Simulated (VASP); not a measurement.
## PbSe: band edges, masses and strain

Wanted: where the band edges of PbSe lie, how heavy the carriers are and how strain moves the gap. The start is a cell from a database of measured crystal structures.

Program: VASP 6.6.1. Level of theory: PBEsol; plane waves and PAW (Pb_d, Se), in the first sound run; inputs show where later runs differ. Results are calculated unless marked as measured.

**What experiment says.**

For PbSe, cubic rock salt (undoped, melt-grown polycrystalline PbSe, 300 K), “Multiple valence bands convergence and strong phonon scattering lead to high thermoelectric performance in p-type PbSe” (2022, pmc:9296461) gives, by infrared diffuse reflectance: band gap (optical gap from Kubelka-Munk analysis) about 0.24 eV [optical gap from Kubelka-Munk diffuse reflectance of a polycrystalline sample …].

Report form: the programs' logs are mostly left out.

## (1) Starting point

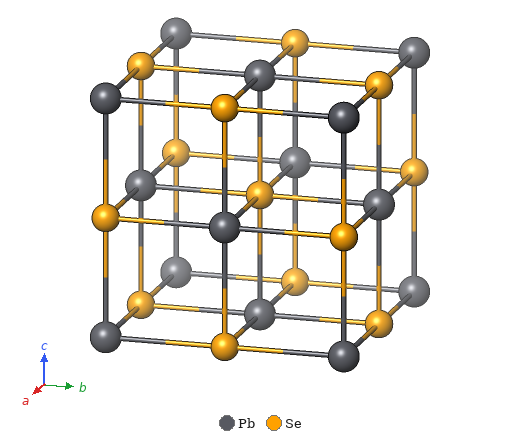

The starting structure, seen slightly off an axis (lead dark grey, selenium orange). This picture shows the conventional cell, with its axes. Some periodic images of atoms are drawn too.

## (2) Relaxation of the atoms

The cell is kept as given; the atoms are relaxed first, so that no residual force shifts the band edges.

Input file INCAR:

```
SYSTEM = PbSe
PREC = Accurate
ENCUT = 400
EDIFF = 1E-06
NELM = 100
ISMEAR = 0
SIGMA = 0.02
LREAL = .FALSE.
ALGO = Normal
GGA = PS
NBANDS = 16
LORBIT = 11
LWAVE = .FALSE.
LCHARG = .FALSE.
KPAR = 4
IBRION = 2
NSW = 40
ISIF = 2
EDIFFG = -0.005
```

Input file POSCAR:

```
PbSe
1.0
    0.0000000000      3.0606500000      3.0606500000
    3.0606500000      0.0000000000      3.0606500000
    3.0606500000      3.0606500000      0.0000000000
Pb Se
1 1
Direct
    0.0000000000      0.0000000000      0.0000000000
    0.5000000000      0.5000000000      0.5000000000
```

Input file KPOINTS:

```
Automatic mesh
0
Gamma
8 8 8
0 0 0
```

PAW data sets: Pb_d and Se (PBE family, release 64).

Launch:

```sh
> mpirun -np 4 vasp_std
```

Wall time 6.4 s (4 MPI ranks of AMD EPYC 7R43, shared host); peak memory 0.52 GiB.

The gap is read at the computed k points alone, so it is an upper bound if they miss the band edges. The PAW data sets were made with PBE, which is usual practice but a small mismatch for other functionals. The run keeps the 48 symmetry operations of its start, so it cannot find a distortion of lower symmetry.

The forces vanish from the start, and no atom moves.

Numbers from this step:

- SCF cycles: 12
- electrons: 20
- bands: 16
- irreducible k-points: 29
- symmetry operations: 48
- free energy (TOTEN): -8.916 eV
- Fermi energy: 5.002 eV
- pressure: -0.5104 GPa
- metallic: no
- valence top at k: 0.5, 0, 0
- conduction bottom at k: 0.5, 0, 0
- least direct gap at k: 0.5, 0, 0
- gap on the k-mesh: 0.2027 eV
- least direct gap on the k-mesh: 0.2027 eV

## (3) Bands on a dense mesh

A dense even mesh and a path are solved together, since either alone can miss a band edge.

INCAR, as its differences from that of step 2:

```diff
@@ -10,3 +10,3 @@
 GGA = PS
-NBANDS = 16
+NBANDS = 22
 LORBIT = 11
@@ -15,5 +15,2 @@
 KPAR = 4
-IBRION = 2
-NSW = 40
 ISIF = 2
-EDIFFG = -0.005
```

POSCAR is that of step 2.

Input file KPOINTS:

```
Automatic mesh
0
Gamma
12 12 12
0 0 0
```

Input file KPOINTS_OPT:

```
Line mode
24
Line-mode
Reciprocal
  0.00000000   0.00000000   0.00000000 GAMMA
  0.50000000   0.00000000   0.50000000 X

  0.50000000   0.00000000   0.50000000 X
  0.50000000   0.25000000   0.75000000 W

  0.50000000   0.25000000   0.75000000 W
  0.37500000   0.37500000   0.75000000 K

  0.37500000   0.37500000   0.75000000 K
  0.00000000   0.00000000   0.00000000 GAMMA

  0.00000000   0.00000000   0.00000000 GAMMA
  0.50000000   0.50000000   0.50000000 L

  0.50000000   0.50000000   0.50000000 L
  0.62500000   0.25000000   0.62500000 U

  0.62500000   0.25000000   0.62500000 U
  0.50000000   0.25000000   0.75000000 W

  0.50000000   0.25000000   0.75000000 W
  0.50000000   0.50000000   0.50000000 L

  0.50000000   0.50000000   0.50000000 L
  0.37500000   0.37500000   0.75000000 K

  0.62500000   0.25000000   0.62500000 U
  0.50000000   0.00000000   0.50000000 X
```

Launch:

```sh
> mpirun -np 4 vasp_std
```

Wall time 45 s (4 MPI ranks); peak memory 0.78 GiB.

This step gave:

```yaml
bands: 22
irreducible_k_points: 72
free_energy_toten: -8.915 eV
fermi_energy: 5.017 eV
pressure: -0.4969 GPa
least_gap_on_mesh_and_path: 0.2023 eV
least_direct_gap_on_mesh_and_path: 0.2023 eV
```

Electronic bands along the path, in eV, zero at the valence-band top; v1 is the highest filled band, c1 the lowest empty one:

```
    point     v4     v3     v2     v1    c1    c2    c3    c4
        Γ  -6.33  -1.87  -1.87  -1.87  4.68  4.68  4.68  6.45
        X  -7.41  -5.02  -3.25  -3.25  3.58  5.58  5.58  6.01
        W  -8.04  -4.26  -4.26  -0.78  1.84  4.89  4.89  7.66
        K  -8.07  -4.61  -2.73  -2.42  3.34  3.99  5.40  5.74
        Γ  -6.33  -1.87  -1.87  -1.87  4.68  4.68  4.68  6.45
        L  -8.83  -1.46  -1.46   0.00  0.20  1.65  1.65  8.41
        U  -8.07  -4.61  -2.73  -2.42  3.34  3.99  5.40  5.74
        W  -8.04  -4.26  -4.26  -0.78  1.84  4.89  4.89  7.66
        L  -8.83  -1.46  -1.46   0.00  0.20  1.65  1.65  8.41
        K  -8.07  -4.61  -2.73  -2.42  3.34  3.99  5.40  5.74
jump to U  -8.07  -4.61  -2.73  -2.42  3.34  3.99  5.40  5.74
        X  -7.41  -5.02  -3.25  -3.25  3.58  5.58  5.58  6.01
```

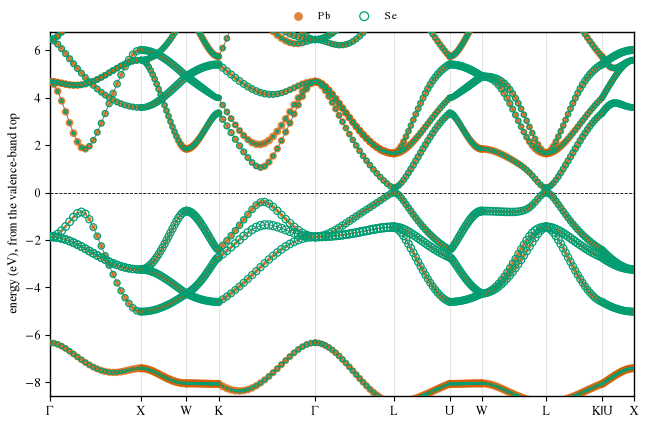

Electronic bands along the path; dots are coloured as in the legend, and their area grows with the weight.

On this path the gap is direct, 0.20 eV, with the valence top at L and the conduction bottom at L.

## (4) Effective masses

Masses follow from the curvature at each edge; two step lengths test the parabola and the numerical noise.

Input file INCAR:

```
SYSTEM = PbSe
PREC = Accurate
ENCUT = 400
EDIFF = 1E-08
NELM = 100
ISMEAR = 0
SIGMA = 0.02
LREAL = .FALSE.
ALGO = Normal
GGA = PS
NBANDS = 16
LORBIT = 11
LWAVE = .FALSE.
LCHARG = .FALSE.
KPAR = 4
```

POSCAR is that of step 3.

Input file KPOINTS:

```
Automatic mesh
0
Gamma
8 8 8
0 0 0
```

Input file KPOINTS_OPT:

```
points round the band edges
26
Reciprocal
  0.5000000000   0.0000000000   0.0000000000 1
  0.5000000000   0.0000000000   0.0000000000 1
  0.5000000000  -0.0038969406  -0.0038969406 1
  0.5000000000   0.0038969406   0.0038969406 1
  0.4961030594   0.0000000000  -0.0038969406 1
  0.5038969406   0.0000000000   0.0038969406 1
  0.4961030594  -0.0038969406   0.0000000000 1
  0.5038969406   0.0038969406   0.0000000000 1
  0.5000000000  -0.0146135273  -0.0146135273 1
  0.5000000000   0.0146135273   0.0146135273 1
  0.4853864727   0.0000000000  -0.0146135273 1
  0.5146135273   0.0000000000   0.0146135273 1
  0.4853864727  -0.0146135273   0.0000000000 1
  0.5146135273   0.0146135273   0.0000000000 1
  0.5000000000  -0.0038969406  -0.0038969406 1
  0.5000000000   0.0038969406   0.0038969406 1
  0.4961030594   0.0000000000  -0.0038969406 1
  0.5038969406   0.0000000000   0.0038969406 1
  0.4961030594  -0.0038969406   0.0000000000 1
  0.5038969406   0.0038969406   0.0000000000 1
  0.5000000000  -0.0146135273  -0.0146135273 1
  0.5000000000   0.0146135273   0.0146135273 1
  0.4853864727   0.0000000000  -0.0146135273 1
  0.5146135273   0.0000000000   0.0146135273 1
  0.4853864727  -0.0146135273   0.0000000000 1
  0.5146135273   0.0146135273   0.0000000000 1
```

Launch:

```sh
> mpirun -np 4 vasp_std
```

The job ended after 9.2 s (4 MPI ranks; peak memory 0.54 GiB; 34 s of CPU time).

This step gave:

| Quantity | Value |
| --- | --- |
| SCF cycles | 13 |
| bands | 16 |
| irreducible k-points | 29 |
| free energy (TOTEN) | -8.916 eV |
| Fermi energy | 5.002 eV |
| pressure | -0.5008 GPa |

Central differences; holes have negative curvature. Effective masses along the Cartesian axes:

```
edge  band from the gap  direction  step (Å⁻¹)  mass (electron masses)
 VBM                 -1          x       0.008                -0.09242
 VBM                 -1          y       0.008                -0.09242
 VBM                 -1          z       0.008                -0.09242
 VBM                 -1          x        0.03                 -0.1051
 VBM                 -1          y        0.03                 -0.1051
 VBM                 -1          z        0.03                 -0.1051
 CBM                  1          x       0.008                 0.09926
 CBM                  1          y       0.008                 0.09926
 CBM                  1          z       0.008                 0.09926
 CBM                  1          x        0.03                  0.1132
 CBM                  1          y        0.03                  0.1132
 CBM                  1          z        0.03                  0.1132
```

The run ends at a pressure of -0.50 GPa.

## (5) Bands with spin-orbit coupling

This step: PBEsol, spin-orbit coupling; plane waves and PAW (Pb_d, Se) (VASP 6.6.1).

Spin-orbit coupling can split and shift the band edges, more so for heavy elements, so the bands are solved again with spinors.

Input file INCAR:

```
SYSTEM = PbSe
PREC = Accurate
ENCUT = 400
EDIFF = 1E-06
NELM = 100
ISMEAR = 0
SIGMA = 0.02
LREAL = .FALSE.
ALGO = Normal
GGA = PS
LNONCOLLINEAR = .TRUE.
MAGMOM = 0 0 0 0 0 0
NBANDS = 32
GGA_COMPAT = .FALSE.
LASPH = .TRUE.
LSORBIT = .TRUE.
LORBIT = 11
LWAVE = .FALSE.
LCHARG = .FALSE.
KPAR = 4
ISIF = 2
```

POSCAR is that of step 4.

KPOINTS is that of step 4.

Input file KPOINTS_OPT:

```
Line mode
16
Line-mode
Reciprocal
  0.00000000   0.00000000   0.00000000 GAMMA
  0.50000000   0.00000000   0.50000000 X

  0.50000000   0.00000000   0.50000000 X
  0.50000000   0.25000000   0.75000000 W

  0.50000000   0.25000000   0.75000000 W
  0.37500000   0.37500000   0.75000000 K

  0.37500000   0.37500000   0.75000000 K
  0.00000000   0.00000000   0.00000000 GAMMA

  0.00000000   0.00000000   0.00000000 GAMMA
  0.50000000   0.50000000   0.50000000 L

  0.50000000   0.50000000   0.50000000 L
  0.62500000   0.25000000   0.62500000 U

  0.62500000   0.25000000   0.62500000 U
  0.50000000   0.25000000   0.75000000 W

  0.50000000   0.25000000   0.75000000 W
  0.50000000   0.50000000   0.50000000 L

  0.50000000   0.50000000   0.50000000 L
  0.37500000   0.37500000   0.75000000 K

  0.62500000   0.25000000   0.62500000 U
  0.50000000   0.00000000   0.50000000 X
```

Launch:

```sh
> mpirun -np 4 vasp_ncl
```

Wall time 96 s (4 MPI ranks); peak memory 1.1 GiB; 6.3 min of CPU time.

LASPH is switched on together with spin-orbit coupling, so the change from the scalar run holds both. VASP adds spin-orbit coupling inside the spheres on scalar-relativistic partial waves, which describe the 6p1/2 states imperfectly, so such gaps can be off by a tenth of an eV or more.

This step gave:

```yaml
bands: 32
free_energy_toten: -9.345 eV
fermi_energy: 4.814 eV
pressure: -0.8507 GPa
least_gap_on_mesh_and_path: 0.1683 eV
least_direct_gap_on_mesh_and_path: 0.1683 eV
```

The spin moment in the PAW sphere vanishes on all atoms.

On-site spin-orbit energy by atom:

```
atom  on-site spin-orbit energy (eV)
 Pb1                          -0.855
 Se2                          -0.049
```

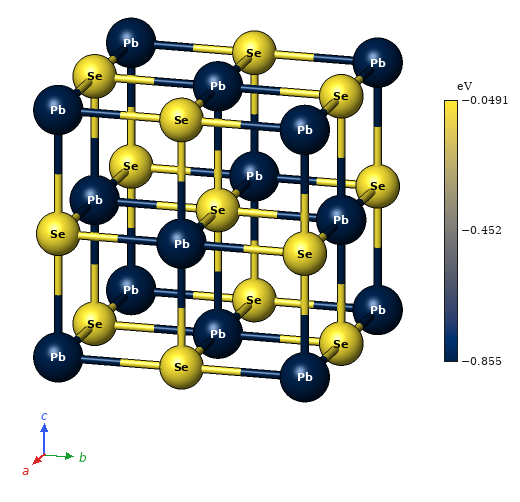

Atoms coloured by on-site spin-orbit energy. Some periodic images of atoms are drawn too.

Electronic bands along the path, in eV, zero at the valence-band top; v1 is the highest filled band, c1 the lowest empty one:

```
    point     v4     v3     v2     v1    c1    c2    c3    c4
        Γ  -1.55  -1.55  -1.55  -1.55  3.37  3.37  5.54  5.54
        X  -3.35  -3.35  -2.90  -2.90  3.77  3.77  4.84  4.84
        W  -4.05  -4.05  -0.65  -0.65  1.85  1.85  4.99  4.99
        K  -2.71  -2.71  -2.19  -2.19  3.19  3.19  4.24  4.24
        Γ  -1.55  -1.55  -1.55  -1.55  3.37  3.37  5.54  5.54
        L  -1.22  -1.22   0.00   0.00  0.17  0.17  1.51  1.51
        U  -2.71  -2.71  -2.19  -2.19  3.19  3.19  4.24  4.24
        W  -4.05  -4.05  -0.65  -0.65  1.85  1.85  4.99  4.99
        L  -1.22  -1.22   0.00   0.00  0.17  0.17  1.51  1.51
        K  -2.71  -2.71  -2.19  -2.19  3.19  3.19  4.24  4.24
jump to U  -2.71  -2.71  -2.19  -2.19  3.19  3.19  4.24  4.24
        X  -3.35  -3.35  -2.90  -2.90  3.77  3.77  4.84  4.84
```

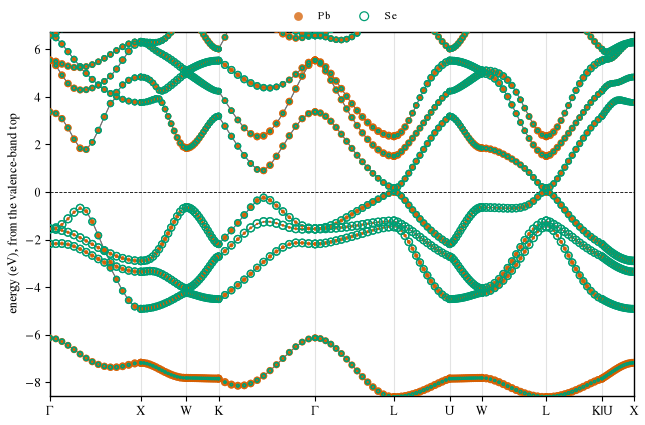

Electronic bands along the path; dots are coloured as in the legend, and their area grows with the weight.

## (6) Effective masses with spin-orbit coupling

The masses are taken again with the coupling, at the edges of the step before.

INCAR, as its differences from that of step 5:

```diff
@@ -3,3 +3,3 @@
 ENCUT = 400
-EDIFF = 1E-06
+EDIFF = 1E-08
 NELM = 100
@@ -20,2 +20 @@
 KPAR = 4
-ISIF = 2
```

POSCAR is that of step 5.

KPOINTS is that of step 5.

Input file KPOINTS_OPT:

```
points round the band edges
26
Reciprocal
  0.5000000000   0.0000000000   0.0000000000 1
  0.5000000000   0.0000000000   0.0000000000 1
  0.5000000000  -0.0038969406  -0.0038969406 1
  0.5000000000   0.0038969406   0.0038969406 1
  0.4961030594   0.0000000000  -0.0038969406 1
  0.5038969406   0.0000000000   0.0038969406 1
  0.4961030594  -0.0038969406   0.0000000000 1
  0.5038969406   0.0038969406   0.0000000000 1
  0.5000000000  -0.0146135273  -0.0146135273 1
  0.5000000000   0.0146135273   0.0146135273 1
  0.4853864727   0.0000000000  -0.0146135273 1
  0.5146135273   0.0000000000   0.0146135273 1
  0.4853864727  -0.0146135273   0.0000000000 1
  0.5146135273   0.0146135273   0.0000000000 1
  0.5000000000  -0.0038969406  -0.0038969406 1
  0.5000000000   0.0038969406   0.0038969406 1
  0.4961030594   0.0000000000  -0.0038969406 1
  0.5038969406   0.0000000000   0.0038969406 1
  0.4961030594  -0.0038969406   0.0000000000 1
  0.5038969406   0.0038969406   0.0000000000 1
  0.5000000000  -0.0146135273  -0.0146135273 1
  0.5000000000   0.0146135273   0.0146135273 1
  0.4853864727   0.0000000000  -0.0146135273 1
  0.5146135273   0.0000000000   0.0146135273 1
  0.4853864727  -0.0146135273   0.0000000000 1
  0.5146135273   0.0146135273   0.0000000000 1
```

Launch:

```sh
> mpirun -np 4 vasp_ncl
```

It took 49 s on 4 MPI ranks; peak memory 1.1 GiB.

This step gave:

* SCF cycles: 17
* pressure: -0.8492 GPa

The spin moment in the PAW sphere vanishes on all atoms.

On-site spin-orbit energy by atom:

```
atom  on-site spin-orbit energy (eV)
 Pb1                          -0.855
 Se2                          -0.049
```

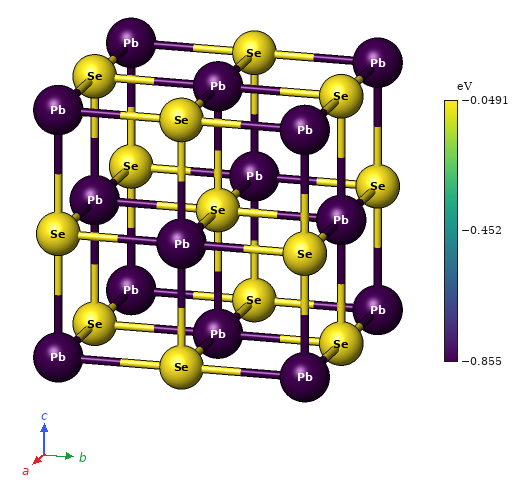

Atoms coloured by on-site spin-orbit energy. Some periodic images of atoms are drawn too.

Central differences; holes have negative curvature. Effective masses along the Cartesian axes:

```
edge  band from the gap  direction  step (Å⁻¹)  mass (electron masses)
 VBM                 -1          x       0.008                 -0.1891
 VBM                 -2          x       0.008                 -0.1891
 VBM                 -1          y       0.008                 -0.1891
 VBM                 -2          y       0.008                 -0.1891
 VBM                 -1          z       0.008                 -0.1891
 VBM                 -2          z       0.008                 -0.1891
 VBM                 -1          x        0.03                 -0.2023
 VBM                 -2          x        0.03                 -0.2023
 VBM                 -1          y        0.03                 -0.2023
 VBM                 -2          y        0.03                 -0.2023
 VBM                 -1          z        0.03                 -0.2023
 VBM                 -2          z        0.03                 -0.2023
 CBM                  1          x       0.008                  0.1634
 CBM                  2          x       0.008                  0.1634
 CBM                  1          y       0.008                  0.1634
 CBM                  2          y       0.008                  0.1634
 CBM                  1          z       0.008                  0.1634
 CBM                  2          z       0.008                  0.1634
 CBM                  1          x        0.03                  0.1732
 CBM                  2          x        0.03                  0.1732
 CBM                  1          y        0.03                  0.1732
 CBM                  2          y        0.03                  0.1732
 CBM                  1          z        0.03                  0.1732
 CBM                  2          z        0.03                  0.1732
```

## (7) Dielectric tensor, Born charges and zone-centre modes

This step: PBEsol; plane waves and PAW (Pb_d, Se) (VASP 6.6.1).

Perturbation theory gives the screening, the Born charges and the zone-centre modes; it wants a tight threshold.

Input file INCAR:

```
SYSTEM = PbSe
PREC = Accurate
ENCUT = 400
EDIFF = 1E-08
NELM = 100
ISMEAR = 0
SIGMA = 0.02
LREAL = .FALSE.
ALGO = Normal
GGA = PS
NBANDS = 16
LORBIT = 11
LWAVE = .FALSE.
LCHARG = .FALSE.
KPAR = 4
IBRION = 8
LEPSILON = .TRUE.
```

POSCAR is that of step 6.

Input file KPOINTS:

```
Automatic mesh
0
Gamma
12 12 12
0 0 0
```

Launch:

```sh
> mpirun -np 4 vasp_std
```

Run time: 5 min. Hardware: 4 MPI ranks; peak memory 1.5 GiB; 20 min of CPU time.

Energies printed during the response cycles are not total energies of the cell. With a direct gap this small, the dielectric response converges slowly with the mesh, so tensor and charges are uncertain; a mesh that holds the point of the least gap tends to give too large a tensor.

Numbers from this step:

```yaml
bands: 16
irreducible_k_points: 72
pressure_of_the_cell: -0.4849 GPa
largest_force_of_the_cell: 0 eV/Å
fermi_energy: 5.032 eV
gap_on_the_k_mesh: 0.2022 eV
least_direct_gap_on_the_k_mesh: 0.2022 eV
```

Electronic dielectric tensor with local fields:

```
32.62  0.00  0.00
 0.00 32.62  0.00
 0.00  0.00 32.62
```

Ionic part of the static dielectric tensor:

```
133.7   0.0   0.0
  0.0 133.7   0.0
  0.0   0.0 133.7
```

Born effective charge (e), principal values of the symmetric part by kind of site:

```
atom  atoms with these values    low  middle   high   mean
 Pb1                        1   4.39    4.39   4.39   4.39
 Se2                        1  -4.39   -4.39  -4.39  -4.39
```

In full for Se2:

```
-4.39  0.00  0.00
 0.00 -4.39  0.00
 0.00  0.00 -4.39
```

Lines of the infrared spectrum (strongest = 100):

```
position (cm⁻¹)  lines merged  squared mode dipole, relative
             46             3                            100
```

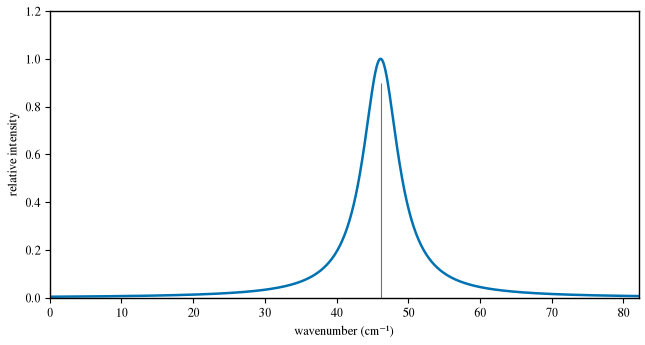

The infrared spectrum, broadened with Lorentzians of width 6 cm⁻¹; bars mark the lines.

Transverse limit, no LO-TO splitting. The modes at Γ (shares of kinetic energy by element, %):

```
mode  frequency (cm⁻¹)  symmetry      IR  Pb %  Se %
   1              -0.8  acoustic  9.3e-5    71    29
   2              -0.8  acoustic  9.3e-5    71    29
   3              -0.8  acoustic  9.3e-5    71    29
   4              46.1       T1u    0.34    29    71
   5              46.1       T1u    0.34    29    71
   6              46.1       T1u    0.34    29    71
```

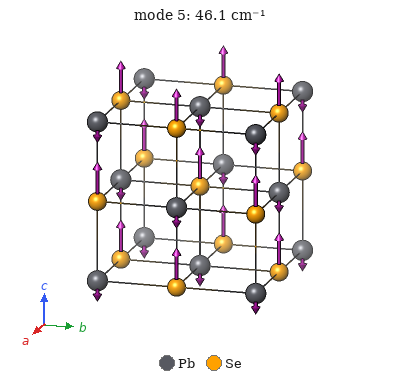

Displacement patterns of mode 5 at Γ; arrows are exaggerated. Some periodic images of atoms are drawn too.

## Rerun: too coarse a k mesh for the dielectric tensor

The dielectric tensor of the phonon run in step 7 comes from a 12×12×12 mesh. It converges far more slowly with the k mesh than the energy does, because the transitions with the least energy weigh most and often lie in a small part of the zone. VASP doesn't warn of that, so only denser meshes can show it.

The rerun has a denser mesh (without the modes, to save time). Changes to INCAR:

```diff
-KPAR = 4
-IBRION = 8
```

KPOINTS:

```
Automatic mesh
0
Gamma
48 48 48
0 0 0
```

The runs of the test:

| run | k mesh | ε∞ xx | Born charge xx of the first Pb (e) | Born charge xx of the first Se (e) | wall time |
| --- | --- | --- | --- | --- | --- |
| first run | 12×12×12 | 32.620 | 4.392 | -4.392 | 5 min |
| the same again | 12×12×12 | 32.620 | 4.392 | -4.392 | 61 s (on 32 ranks) |
| test | 18×18×18 | 26.241 | 4.745 | -4.745 | 90 s (on 32 ranks) |
| test | 24×24×24 | 24.869 | 4.812 | -4.812 | 3.2 min (on 32 ranks) |
| test | 36×36×36 | 24.306 | 4.834 | -4.834 | 9.8 min (on 32 ranks) |
| rerun | 48×48×48 | 24.229 | 4.836 | -4.836 | 49 min |

The last step of the series changes these results by at most 0.078 in ε∞ and 0.003 e, which is about how well the rerun is converged in this setting. The first run was on 4 MPI ranks of AMD EPYC 7R43 (Zen 3), shared host. The new runs used another build of VASP 6.6.1, and the rerun was on 8 MPI ranks of AMD EPYC (Zen 4) in a virtual machine, shared host.

ε∞ xx goes from 32.620 to 24.229 (-25.7 %), the Born charge xx of the first Pb goes from 4.392 to 4.836 e (+10.1 %) and the Born charge xx of the first Se goes from -4.392 to -4.836 e (+10.1 %). These values supersede the first ones. Other numbers and conclusions above still rest on the first settings, and may be off too.

[end of part 1 of 2]

[Lines on the potential files, build, host, timing and source positions are cut from VASP's logs without a mark.]

[Logs are printed without paths, hosts, clocks, repeated set-up lines and the standing remarks that a program may print on its own settings, such as how far it seeks lower states.]

[Hosts, paths, dates, database ids (printed as entryN), source tags and the programs' standing remarks are cut or masked in the printed files.]

[In band tables of VASP the shares of atoms and orbitals are scaled to a sum of 1 inside the atoms' spheres.]
